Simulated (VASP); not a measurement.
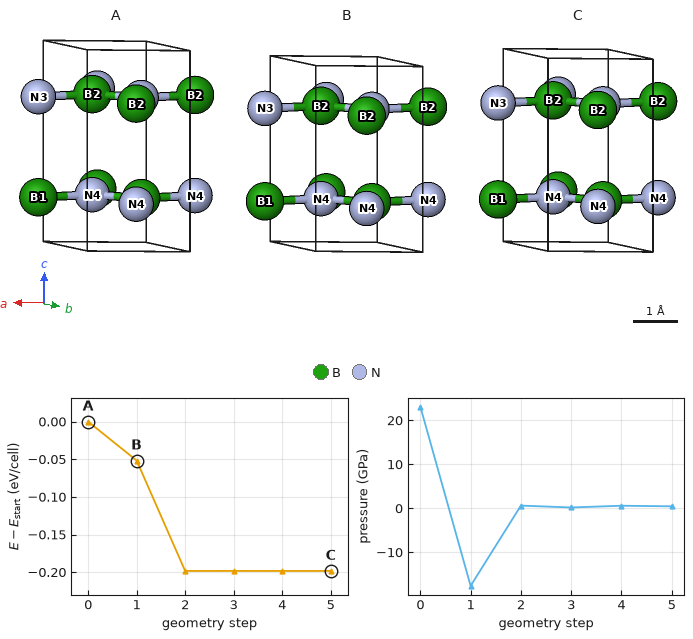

Frames of a relaxation of crystalline BN (set up in P6_3/mmc), marked on the history of the run. The picture is a ball-and-stick view of the cell of the calculation, seen from a free direction.

The run lets cell and atoms move.

These are results of Kohn-Sham DFT of a periodic cell, PBE with D3(BJ), VASP PAW PBE potentials, recommended (VASP), not measurements.

The input:
```
PREC = Accurate ; ENCUT = 250
EDIFF = 1E-7 ; ISMEAR = 0
SIGMA = 0.02 ; LREAL = False
LASPH = True ; NELM = 60
ALGO = Normal ; ISIF = 4
LWAVE = False ; LCHARG = False
GGA = PE ; IVDW = 12
IBRION = 2 ; NSW = 80
EDIFFG = -0.002
```

Run as
```bash
cat potpaw_PBE.64/B/POTCAR potpaw_PBE.64/N/POTCAR > POTCAR
mpirun -np 1 vasp_std > vasp.out
```

### What happens along the run?

Over 5 geometry steps the energy falls by 0.198 eV per cell of the calculation. All forces vanish by symmetry, so only the cell relaxes. The pressure goes from 23.11 to 0.47 GPa. No atom moves by more than 0.005 Å relative to the cell. The drawn cell changes at constant volume: a = b 2.352 → 2.402 Å (+2.1 %), c 4.611 → 4.422 Å (−4.1 %). Some distances before and after: B1–N4 1.358 → 1.387 Å. The space group stays P6_3/mmc (No. 194). From step 0 to 1: energy −51.6 meV per cell of the calculation. From step 1 to 5: energy −0.147 eV per cell of the calculation.

```
step  E − E(0), meV/atom  pressure, GPa
   0                0.00          23.11
   1              -12.91         -17.62
   2              -49.56           0.63
   3              -49.56           0.20
   4              -49.56           0.60
   5              -49.57           0.47
```

The PBE+D3(BJ) cell relaxation behind this (4 atoms in its input) took 24 s on one MPI rank of Intel Xeon Platinum 8488C (Sapphire Rapids). The host was shared, so the time is rough.

Checking the settings:

There is a fault in the input of the VASP run above. ENCUT = 250 eV lies below the default cutoff (ENMAX) of the N potential. An incomplete basis shows most in the stress, where it acts as a false pressure (Pulay stress), and so also in a relaxed cell. The usual choice for stresses is about 1.3 times the largest ENMAX.

So the calculation was run again with this line in the INCAR, all else as before:

```
ENCUT = 520
```

|  | first run | second run |
| --- | --- | --- |
| volume per atom, which ISIF = 4 holds fixed (Å³) | 5.52 | 5.52 |
| relaxed length of the first cell vector (Å) | 2.402 | 2.420 |
| relaxed length of the third cell vector (Å) | 4.422 | 4.356 |

With the change the third cell vector shrinks by 0.066 Å (1.5 %) and the first cell vector grows by 0.018 Å (0.7 %). As far as this setting goes, the second run's values are the better ones. But the second run ends far from its input cell, whose plane waves it kept, so it should be relaxed again from there. The other settings and the input cell are as before, and weren't tested. The table's cell vectors are those of the input file, which needn't be the axes named or drawn above.

Both runs used VASP 6.6.1, the later one in a build with local bug fixes that don't change this comparison. The second took 64 s on one core of an Intel Xeon 6975P-C, on a shared host.
